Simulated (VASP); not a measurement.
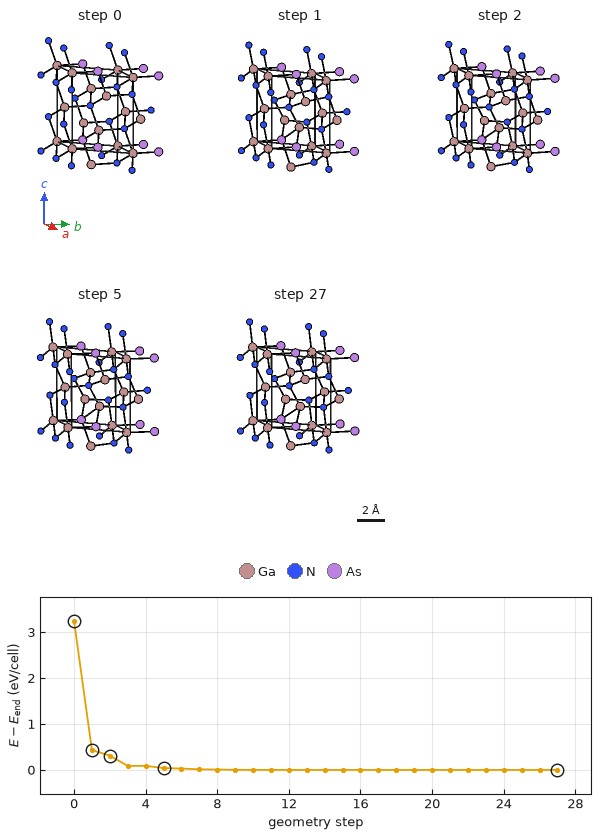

Frames of a relaxation of crystalline Ga$_{4}$AsN$_{3}$ (a generated structure, set up in Cm), marked on the history of the run. A ball-and-stick model of the cell of the calculation, seen slightly off an axis.

The run lets cell and atoms move.

Level of theory: Kohn-Sham DFT of a periodic cell, LDA, VASP PAW LDA potentials, recommended in VASP 6.6.1.

The input:
```
SYSTEM = Ga4AsN3
PREC = Accurate
ENCUT = 300
EDIFF = 1E-6
ISMEAR = 0
SIGMA = 0.02
LREAL = .FALSE.
LASPH = .TRUE.
NELM = 100
ALGO = Fast
ISIF = 3
LWAVE = .FALSE.
LCHARG = .FALSE.
IBRION = 2
NSW = 40
EDIFFG = -0.005
KPAR = 2
```

Command:
```bash
cat potpaw_LDA.64/Ga_d/POTCAR potpaw_LDA.64/N/POTCAR potpaw_LDA.64/As/POTCAR > POTCAR
mpirun -np 2 vasp_std > vasp.out
```

### Describe the path.

The energy falls by 3.253 eV per cell of the calculation in 27 geometry steps. The largest force component goes from 7.1 to 0.0019 eV/Å. Pressure: −9.81 GPa at the start and −0.03 GPa at the end. The largest moves relative to the cell, 0.34 Å, are those of Ga atoms. Largest moves by element: Ga 0.34 Å, N 0.13 Å, As 0.06 Å. Cell: a 3.407 → 3.286 Å (−3.6 %), b 5.901 → 5.726 Å (−3.0 %), c 5.901 → 5.711 Å (−3.2 %), α 99.6° → 100.0°, γ 106.8° → 106.7°. Volume −9.5 %. Some distances before and after: As–Ga 2.086 → 2.297 Å, Ga–N 2.086 → 1.892 Å, As–Ga 2.086 → 2.254 Å, Ga–N 2.086 → 1.919 Å. Among the angles between lasting bonds that change: As–Ga–As 109.5° → 93.6°, Ga–As–Ga 109.5° → 93.6°, N–Ga–N 109.5° → 123.7°. The space group stays Cm (No. 8). From step 0 to 1: a Ga atom moves most (0.33 Å), volume −11.9 %, energy −2.820 eV per cell of the calculation. From step 1 to 2: a Ga atom moves most (0.06 Å), volume +2.2 %, energy −0.122 eV per cell of the calculation. From step 2 to 5: an N atom moves most (0.13 Å), volume −0.7 %, energy −0.270 eV per cell of the calculation. From step 5 to 27: Ga and As atoms move most (0.04 Å), volume +1.2 %, energy −41.8 meV per cell of the calculation.

```
step  E − E(0), meV/atom  largest force component, eV/Å  pressure, GPa  volume, Å³/atom
   0                0.00                         7.1245          -9.81           13.978
   1             -352.44                         2.1052           7.80           12.317
   2             -367.71                         1.6739           3.13           12.587
   3             -395.51                         0.5809          -4.06           12.928
   4             -395.59                         0.6210          -3.77           12.911
   5             -401.40                         0.3811           2.72           12.504
   6             -402.89                         0.2752           0.60           12.629
   7             -404.95                         0.1555           0.17           12.658
   8             -405.46                         0.1957          -0.21           12.681
   9             -406.35                         0.0831          -0.01           12.663
  10             -406.39                         0.0931           0.04           12.659
  11             -406.52                         0.1230          -0.08           12.660
  12             -406.55                         0.0695          -0.04           12.660
  13             -406.60                         0.0272          -0.09           12.654
  14             -406.60                         0.0350          -0.02           12.654
  15             -406.62                         0.0223           0.02           12.650
  16             -406.62                         0.0235           0.00           12.651
  17             -406.62                         0.0214           0.05           12.650
  18             -406.62                         0.0171          -0.08           12.656
  19             -406.62                         0.0155          -0.02           12.654
  20             -406.62                         0.0119          -0.01           12.653
  21             -406.62                         0.0063          -0.02           12.653
  22             -406.62                         0.0086           0.01           12.653
  23             -406.62                         0.0057           0.00           12.653
  24             -406.62                         0.0042          -0.01           12.653
  25             -406.62                         0.0049          -0.01           12.653
  26             -406.62                         0.0056           0.00           12.653
  27             -406.62                         0.0019          -0.03           12.654
```

Run time: the LDA cell relaxation behind this (8 atoms in its input) took 4.7 min on 2 MPI ranks of Intel Xeon Platinum 8259CL (Skylake/Cascade Lake). The host was shared, so the time is rough.

Checking the settings:

There is a fault in the input of the VASP run above. ENCUT = 300 eV lies below the default cutoff (ENMAX) of the N potential. An incomplete basis shows most in the stress, where it acts as a false pressure (Pulay stress), and so also in a relaxed cell. The usual choice for stresses is about 1.3 times the largest ENMAX.

The run was repeated with this line in the INCAR, all else as before:

```
ENCUT = 520
```

|  | first run | second run |
| --- | --- | --- |
| relaxed volume per atom (Å³) | 12.65 | 13.42 |
| relaxed length of the first cell vector (Å) | 3.286 | 3.358 |
| relaxed length of the second cell vector (Å) | 5.726 | 5.823 |
| relaxed length of the third cell vector (Å) | 5.711 | 5.829 |

With the change the relaxed volume per atom grows by 0.77 Å³ (6.1 %). As far as this setting goes, the second run's values are the better ones. The other settings and the input cell are as before, and weren't tested.

Both runs used VASP 6.6.1, the later one in a build with local bug fixes that don't change this comparison. The second took 19 min on one core of an Intel Xeon Platinum 8375C, on a shared host.
